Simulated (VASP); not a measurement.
# InSb: workfunction calculation (part 2 of 2)

InSb (slab, 14 atoms in the cell); Kohn-Sham DFT of a periodic cell, PBEsol, VASP PAW PBE potentials, recommended, no spin polarisation (VASP 6.6.1); cutoff 520 eV, 6×8×1 k-mesh, methfessel-paxton of 0.1 eV. The structure derives from an entry of the Crystallography Open Database.

Geometry of the input (Å; fractional positions):
```
6.4782  0.0000  0.0000
0.0000  4.5808  0.0000
0.0000  0.0000  18.7423
In 0.5000  0.5000  0.1334
In 0.0000  0.0000  0.2556
In 0.5000  0.5000  0.3778
In 0.0000  0.0000  0.5000
In 0.5000  0.5000  0.6222
In 0.0000  1.0000  0.7444
In 0.5000  0.5000  0.8666
Sb 0.7500  0.0000  0.1334
Sb 0.2500  0.5000  0.2556
Sb 0.7500  0.0000  0.3778
Sb 0.2500  0.5000  0.5000
Sb 0.7500  1.0000  0.6222
Sb 0.2500  0.5000  0.7444
Sb 0.7500  0.0000  0.8666
```

Parts of OUTCAR, continued
```
 k-point     2 :       0.1667    0.0000    0.0000
  band No.  band energies     occupation
      1     -11.0932      2.00000
      2     -11.0851      2.00000
      3     -11.0839      2.00000
      4     -11.0492      2.00000
      5     -11.0427      2.00000
      6     -11.0405      2.00000
      7     -11.0387      2.00000
      8     -11.0340      2.00000
      9     -11.0206      2.00000
     10     -11.0178      2.00000
     11     -10.9970      2.00000
     12     -10.9968      2.00000
     13     -10.9878      2.00000
     14     -10.9719      2.00000
     15     -10.9681      2.00000
     16     -10.9626      2.00000
     17     -10.9608      2.00000
     18     -10.9540      2.00000
     19     -10.9428      2.00000
     20     -10.9426      2.00000
     21     -10.9425      2.00000
     22     -10.9201      2.00000
     23     -10.9185      2.00000
     24     -10.9056      2.00000
     25     -10.9056      2.00000
     26     -10.9050      2.00000
     27     -10.9033      2.00000
     28     -10.8881      2.00000
     29     -10.8857      2.00000
     30     -10.8756      2.00000
     31     -10.8755      2.00000
     32     -10.8290      2.00000
     33     -10.8289      2.00000
     34     -10.8223      2.00000
     35     -10.8221      2.00000
     36      -7.0143      2.00000
     37      -6.6767      2.00000
     38      -6.2218      2.00000
     39      -5.6921      2.00000
     40      -5.4655      2.00000
     41      -5.2552      2.00000
     42      -5.2095      2.00000
     43      -2.0638      2.00000
     44      -1.9985      2.00000
     45      -1.7947      2.00000
     46      -1.2800      2.00000
     47      -0.4126      2.00000
     48       0.7075      2.00000
     49       0.8034      2.00000
     50       0.8992      2.00000
     51       1.3600      2.00000
     52       1.4354      2.00000
     53       1.4663      2.00000
     54       1.7759      2.00000
     55       1.9044      2.00000
     56       2.1806      2.00000
     57       2.5275      2.00000
     58       2.6654      2.00000
     59       2.9949      2.00000
     60       3.0106      2.00000
     61       3.2603      2.00002
     62       3.2764      2.00005
     63       3.6236      0.61106
     64       3.9632     -0.00000
     65       4.2143     -0.00000
     66       4.7702     -0.00000
     67       4.9546     -0.00000
     68       5.1204     -0.00000
     69       5.2600     -0.00000
     70       5.2840     -0.00000
     71       5.4961     -0.00000
     72       5.8443      0.00000
     73       5.9066      0.00000
     74       6.7751      0.00000
     75       7.1184      0.00000

 k-point     3 :       0.3333    0.0000    0.0000
  band No.  band energies     occupation
      1     -11.0872      2.00000
      2     -11.0835      2.00000
      3     -11.0827      2.00000
      4     -11.0487      2.00000
      5     -11.0435      2.00000
      6     -11.0411      2.00000
      7     -11.0384      2.00000
      8     -11.0321      2.00000
      9     -11.0188      2.00000
     10     -11.0180      2.00000
     11     -10.9970      2.00000
     12     -10.9968      2.00000
     13     -10.9949      2.00000
     14     -10.9763      2.00000
     15     -10.9668      2.00000
     16     -10.9658      2.00000
     17     -10.9593      2.00000
     18     -10.9544      2.00000
     19     -10.9416      2.00000
     20     -10.9397      2.00000
     21     -10.9394      2.00000
     22     -10.9234      2.00000
     23     -10.9227      2.00000
     24     -10.9085      2.00000
     25     -10.9057      2.00000
     26     -10.9052      2.00000
     27     -10.9047      2.00000
     28     -10.8877      2.00000
     29     -10.8853      2.00000
     30     -10.8763      2.00000
     31     -10.8762      2.00000
     32     -10.8286      2.00000
     33     -10.8285      2.00000
     34     -10.8220      2.00000
     35     -10.8218      2.00000
     36      -6.7723      2.00000
     37      -6.4633      2.00000
     38      -6.0839      2.00000
     39      -5.9041      2.00000
     40      -5.7915      2.00000
     41      -5.4474      2.00000
     42      -5.4455      2.00000
     43      -1.8428      2.00000
     44      -1.8338      2.00000
     45      -1.3164      2.00000
     46      -1.3134      2.00000
     47      -0.8675      2.00000
     48       0.0342      2.00000
     49       0.6987      2.00000
     50       1.3886      2.00000
     51       1.4405      2.00000
     52       1.7393      2.00000
     53       1.9825      2.00000
     54       2.0080      2.00000
     55       2.1783      2.00000
     56       2.3282      2.00000
     57       2.6398      2.00000
     58       2.6944      2.00000
     59       2.7039      2.00000
     60       2.8994      2.00000
     61       2.9271      2.00000
     62       3.1661      2.00000
     63       3.3533      2.00269
     64       3.7462     -0.05858
     65       4.0694     -0.00000
     66       4.5982     -0.00000
     67       4.8029     -0.00000
     68       5.1067     -0.00000
     69       5.3501     -0.00000
     70       5.3569     -0.00000
     71       5.6270      0.00000
     72       5.7591      0.00000
     73       5.9442      0.00000
     74       6.4343      0.00000
     75       7.2378      0.00000

 k-point     4 :       0.5000    0.0000    0.0000
  band No.  band energies     occupation
      1     -11.0848      2.00000
      2     -11.0821      2.00000
      3     -11.0814      2.00000
      4     -11.0484      2.00000
      5     -11.0439      2.00000
      6     -11.0414      2.00000
      7     -11.0386      2.00000
      8     -11.0311      2.00000
      9     -11.0181      2.00000
     10     -11.0178      2.00000
     11     -10.9985      2.00000
     12     -10.9970      2.00000
     13     -10.9968      2.00000
     14     -10.9783      2.00000
     15     -10.9673      2.00000
     16     -10.9663      2.00000
     17     -10.9588      2.00000
     18     -10.9546      2.00000
     19     -10.9412      2.00000
     20     -10.9376      2.00000
     21     -10.9371      2.00000
     22     -10.9255      2.00000
     23     -10.9254      2.00000
     24     -10.9100      2.00000
     25     -10.9069      2.00000
     26     -10.9051      2.00000
     27     -10.9046      2.00000
     28     -10.8876      2.00000
     29     -10.8850      2.00000
     30     -10.8767      2.00000
     31     -10.8766      2.00000
     32     -10.8284      2.00000
     33     -10.8283      2.00000
     34     -10.8219      2.00000
     35     -10.8216      2.00000
     36      -6.4314      2.00000
     37      -6.3435      2.00000
     38      -6.2007      2.00000
     39      -6.0592      2.00000
     40      -5.9690      2.00000
     41      -5.5719      2.00000
     42      -5.4917      2.00000
     43      -1.8933      2.00000
     44      -1.7678      2.00000
     45      -1.2595      2.00000
     46      -1.0009      2.00000
     47      -0.4361      2.00000
     48      -0.4035      2.00000
     49      -0.1444      2.00000
     50       2.0008      2.00000
     51       2.0403      2.00000
     52       2.1097      2.00000
     53       2.1439      2.00000
     54       2.1953      2.00000
     55       2.2647      2.00000
     56       2.3172      2.00000
     57       2.3947      2.00000
     58       2.4189      2.00000
     59       2.4582      2.00000
     60       2.7472      2.00000
     61       2.8071      2.00000
     62       3.0121      2.00000
     63       3.3285      2.00084
     64       3.5781      1.35947
     65       3.9318     -0.00003
     66       4.6504     -0.00000
     67       4.7040     -0.00000
     68       5.0401     -0.00000
     69       5.4124     -0.00000
     70       5.4532     -0.00000
     71       5.6129      0.00000
     72       5.8552      0.00000
     73       6.0686      0.00000
     74       6.4736      0.00000
     75       7.0093      0.00000

 k-point     5 :       0.0000    0.1250    0.0000
  band No.  band energies     occupation
      1     -11.0934      2.00000
      2     -11.0857      2.00000
      3     -11.0853      2.00000
      4     -11.0540      2.00000
      5     -11.0416      2.00000
      6     -11.0406      2.00000
      7     -11.0392      2.00000
      8     -11.0344      2.00000
      9     -11.0238      2.00000
     10     -11.0169      2.00000
     11     -11.0016      2.00000
     12     -11.0012      2.00000
     13     -10.9813      2.00000
     14     -10.9676      2.00000
     15     -10.9671      2.00000
     16     -10.9617      2.00000
     17     -10.9605      2.00000
     18     -10.9551      2.00000
     19     -10.9451      2.00000
     20     -10.9400      2.00000
     21     -10.9400      2.00000
     22     -10.9154      2.00000
     23     -10.9137      2.00000
     24     -10.9083      2.00000
     25     -10.9078      2.00000
     26     -10.9016      2.00000
     27     -10.9000      2.00000
     28     -10.8877      2.00000
     29     -10.8871      2.00000
     30     -10.8775      2.00000
     31     -10.8774      2.00000
     32     -10.8304      2.00000
     33     -10.8303      2.00000
     34     -10.8213      2.00000
     35     -10.8212      2.00000
     36      -7.0024      2.00000
     37      -6.6588      2.00000
     38      -6.1879      2.00000
     39      -5.6155      2.00000
     40      -5.2735      2.00000
     41      -5.0799      2.00000
     42      -5.0219      2.00000
     43      -2.3379      2.00000
     44      -2.1669      2.00000
     45      -1.8363      2.00000
     46      -1.1934      2.00000
     47      -0.2292      2.00000
     48       0.6153      2.00000
     49       0.6761      2.00000
     50       0.9702      2.00000
     51       0.9845      2.00000
     52       1.1713      2.00000
     53       1.2996      2.00000
     54       1.3043      2.00000
     55       1.7127      2.00000
     56       1.8061      2.00000
     57       2.1506      2.00000
     58       2.2192      2.00000
     59       2.5337      2.00000
     60       2.5955      2.00000
     61       2.8992      2.00000
     62       3.3216      2.00060
     63       3.5994      1.00977
     64       3.8273     -0.00599
     65       4.5896     -0.00000
     66       5.3705     -0.00000
     67       5.5255     -0.00000
     68       5.6713      0.00000
     69       5.8440      0.00000
     70       5.9332      0.00000
     71       6.0015      0.00000
     72       6.1449      0.00000
     73       6.1895      0.00000
     74       6.5794      0.00000
     75       6.6279      0.00000

 [... the levels of 14 k-points are left out ...]

 k-point    20 :       0.5000    0.5000    0.0000
  band No.  band energies     occupation
      1     -11.0899      2.00000
      2     -11.0794      2.00000
      3     -11.0745      2.00000
      4     -11.0739      2.00000
      5     -11.0637      2.00000
      6     -11.0364      2.00000
      7     -11.0362      2.00000
      8     -11.0321      2.00000
      9     -11.0303      2.00000
     10     -11.0216      2.00000
     11     -11.0177      2.00000
     12     -11.0047      2.00000
     13     -10.9835      2.00000
     14     -10.9702      2.00000
     15     -10.9690      2.00000
     16     -10.9586      2.00000
     17     -10.9537      2.00000
     18     -10.9519      2.00000
     19     -10.9516      2.00000
     20     -10.9269      2.00000
     21     -10.9268      2.00000
     22     -10.9178      2.00000
     23     -10.9169      2.00000
     24     -10.9021      2.00000
     25     -10.9013      2.00000
     26     -10.8935      2.00000
     27     -10.8916      2.00000
     28     -10.8914      2.00000
     29     -10.8898      2.00000
     30     -10.8896      2.00000
     31     -10.8809      2.00000
     32     -10.8367      2.00000
     33     -10.8364      2.00000
     34     -10.8133      2.00000
     35     -10.8132      2.00000
     36      -5.7965      2.00000
     37      -5.6928      2.00000
     38      -5.5683      2.00000
     39      -5.4025      2.00000
     40      -5.3309      2.00000
     41      -4.8503      2.00000
     42      -4.7782      2.00000
     43      -2.2189      2.00000
     44      -2.1467      2.00000
     45      -2.1089      2.00000
     46      -2.0489      2.00000
     47      -1.9922      2.00000
     48      -1.8729      2.00000
     49      -1.8044      2.00000
     50       0.7194      2.00000
     51       0.7277      2.00000
     52       0.7620      2.00000
     53       0.8854      2.00000
     54       1.3839      2.00000
     55       1.4465      2.00000
     56       1.4952      2.00000
     57       1.5222      2.00000
     58       2.0844      2.00000
     59       2.1943      2.00000
     60       2.2975      2.00000
     61       2.3224      2.00000
     62       2.8431      2.00000
     63       3.3246      2.00069
     64       3.4713      2.06984
     65       4.1389     -0.00000
     66       4.8832     -0.00000
     67       5.1608     -0.00000
     68       5.9911      0.00000
     69       6.3495      0.00000
     70       6.5186      0.00000
     71       6.6515      0.00000
     72       7.0763      0.00000
     73       7.1240      0.00000
     74       7.1336      0.00000
     75       7.2919      0.00000

------------------------ aborting loop because EDIFF is reached ----------------------------------------

  FORCE on cell =-STRESS in cart. coord.  units (eV):
  Direction    XX          YY          ZZ          XY          YZ          ZX
  --------------------------------------------------------------------------------------
  -------------------------------------------------------------------------------------
  Total        0.3894742      1.2722209      3.8189590      0.0000000      0.0000000      0.0000000
  in kB        1.1219456      3.6648454     11.0011509      0.0000000      0.0000000      0.0000000
  external PRESSURE =       5.2626473 kB  Pullay stress =       0.0000000 kB

 VOLUME and BASIS-vectors are now :
 -----------------------------------------------------------------------------
  energy-cutoff  :      520.00
  volume of cell :      556.18
      direct lattice vectors                 reciprocal lattice vectors
     6.478200000  0.000000000  0.000000000     0.154363867  0.000000000  0.000000000
     0.000000000  4.580779150  0.000000000     0.000000000  0.218303474  0.000000000
     0.000000000  0.000000000 18.742337448     0.000000000  0.000000000  0.053355138

 POSITION                                       TOTAL-FORCE (eV/Angst)
 -----------------------------------------------------------------------------------
      3.23910      2.29039      2.50000         0.599359     -0.000000      0.657644
      0.00000      0.00000      4.79039        -0.271450     -0.000000      0.139740
      3.23910      2.29039      7.08078         0.199560     -0.000000      0.064615
      0.00000      0.00000      9.37117        -0.108031     -0.000000      0.000000
      3.23910      2.29039     11.66156         0.199560     -0.000000     -0.064615
      0.00000      0.00000     13.95195        -0.271450      0.000000     -0.139740
      3.23910      2.29039     16.24234         0.599359      0.000000     -0.657644
      4.85865      0.00000      2.50000        -0.023401     -0.000000     -0.958905
      1.61955      2.29039      4.79039        -0.388228     -0.000000     -0.230500
      4.85865      0.00000      7.08078        -0.006382     -0.000000      0.060281
      1.61955      2.29039      9.37117        -0.110887     -0.000000      0.000000
      4.85865      0.00000     11.66156        -0.006382     -0.000000     -0.060281
      1.61955      2.29039     13.95195        -0.388228     -0.000000      0.230500
      4.85865      0.00000     16.24234        -0.023401     -0.000000      0.958905
 -----------------------------------------------------------------------------------
    total drift:                                0.003232     -0.000000      0.000000

  FREE ENERGIE OF THE ION-ELECTRON SYSTEM (eV)
  ---------------------------------------------------
  free  energy   TOTEN  =       -50.9146176202 eV

  energy  without entropy=      -50.9170543853  energy(sigma->0) =      -50.91542988
```

CONTCAR
```
InSb
   1.00000000000000
     6.4782000000000002    0.0000000000000000    0.0000000000000000
     0.0000000000000000    4.5807791499999997    0.0000000000000000
     0.0000000000000000    0.0000000000000000   18.7423374480000007
  In              Sb
     7     7
Direct
     0.5000000000000000    0.5000000000000000    0.1333878448999997
     0.0000000000000000    0.0000000000000000    0.2555918965000004
     0.5000000000000000    0.5000000000000000    0.3777959482999975
     0.0000000000000000    0.0000000000000000    0.5000000000000000
     0.5000000000000000    0.5000000000000000    0.6222040517000025
     0.0000000000000000    0.0000000000000000    0.7444081034999996
     0.5000000000000000    0.5000000000000000    0.8666121551000003
     0.7500000000000000    0.0000000000000000    0.1333878448999997
     0.2500000000000000    0.5000000000000000    0.2555918965000004
     0.7500000000000000    0.0000000000000000    0.3777959482999975
     0.2500000000000000    0.5000000000000000    0.5000000000000000
     0.7500000000000000    0.0000000000000000    0.6222040517000025
     0.2500000000000000    0.5000000000000000    0.7444081034999996
     0.7500000000000000    0.0000000000000000    0.8666121551000003

  0.00000000E+00  0.00000000E+00  0.00000000E+00
  0.00000000E+00  0.00000000E+00  0.00000000E+00
  0.00000000E+00  0.00000000E+00  0.00000000E+00
  0.00000000E+00  0.00000000E+00  0.00000000E+00
  0.00000000E+00  0.00000000E+00  0.00000000E+00
  0.00000000E+00  0.00000000E+00  0.00000000E+00
  0.00000000E+00  0.00000000E+00  0.00000000E+00
  0.00000000E+00  0.00000000E+00  0.00000000E+00
  0.00000000E+00  0.00000000E+00  0.00000000E+00
  0.00000000E+00  0.00000000E+00  0.00000000E+00
  0.00000000E+00  0.00000000E+00  0.00000000E+00
  0.00000000E+00  0.00000000E+00  0.00000000E+00
  0.00000000E+00  0.00000000E+00  0.00000000E+00
  0.00000000E+00  0.00000000E+00  0.00000000E+00
```

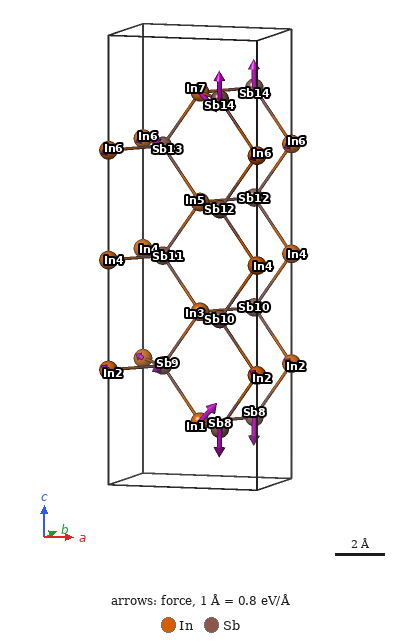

Fig. 1: Forces on the atoms as pink arrows (ball-and-stick view of the cell of the calculation, seen slightly off an axis; atoms are numbered from 1 in the order of the input); the smallest are left out. The largest act on Sb8, Sb14 (0.96 eV/Å); In1, In7 (0.89 eV/Å); Sb9, Sb13 (0.45 eV/Å); In2, In6 (0.31 eV/Å). The geometry is not a stationary point of this energy.

Summary

| quantity | value |
| --- | --- |
| outcome | converged |
| electrons treated | 126 |
| free energy | −50.9146 eV |
| gap on the k-point mesh | none (metallic) |
| largest force (length of the vector) | 0.959 eV/Å |
| hardware | 8 threads of AMD EPYC (Zen 5), 192 GiB of memory available, shared host |
| wall time | 2.5 min (CPU time 20 min) |
| peak memory | 0.91 GiB |

Checking the settings:

There is a warning in the output of the VASP run above:

```
The minimum charge density times volume of the cell along the axis
of the dipole correction is larger 1E-1, which could mean that your
workfunction is not accurate as there is no field free region in
your cell. Please consider either increasing the size of your cell
along the dipole correction (vacuum dimension) or perhaps
increasing the precision of your calculation.
```

The vacuum is too thin. The density hasn't died away where the dipole correction puts its step in the potential, so the correction isn't reliable.

The run was repeated with 8 Å more vacuum around the slab, and nothing else changed.

The warning no longer appears.

|  | first run | second run |
| --- | --- | --- |
| energy per atom, σ → 0 (eV) | -3.6368 | -3.6395 |
| largest force on an atom (eV/Å) | 0.959 | 1.053 |

With the change the largest force rises by 0.094 eV/Å and the energy per atom falls by 0.0027 eV. As far as this setting goes, the second run's values are the better ones. The other settings are as before, and weren't tested. A separate warning, that VASP found no points to average the vacuum level over, does appear in the second run's output, so the level should be checked against the potential.

Both runs used VASP 6.6.1, the later one in a build with local bug fixes that don't change this comparison. The second took 50 min on one core of an Intel Xeon 6975P-C, on a shared host.

The calculation was started with:

```sh
cat potpaw_PBE.64/In_d/POTCAR potpaw_PBE.64/Sb/POTCAR > POTCAR
mpirun -np 8 vasp_std > vasp.out
```
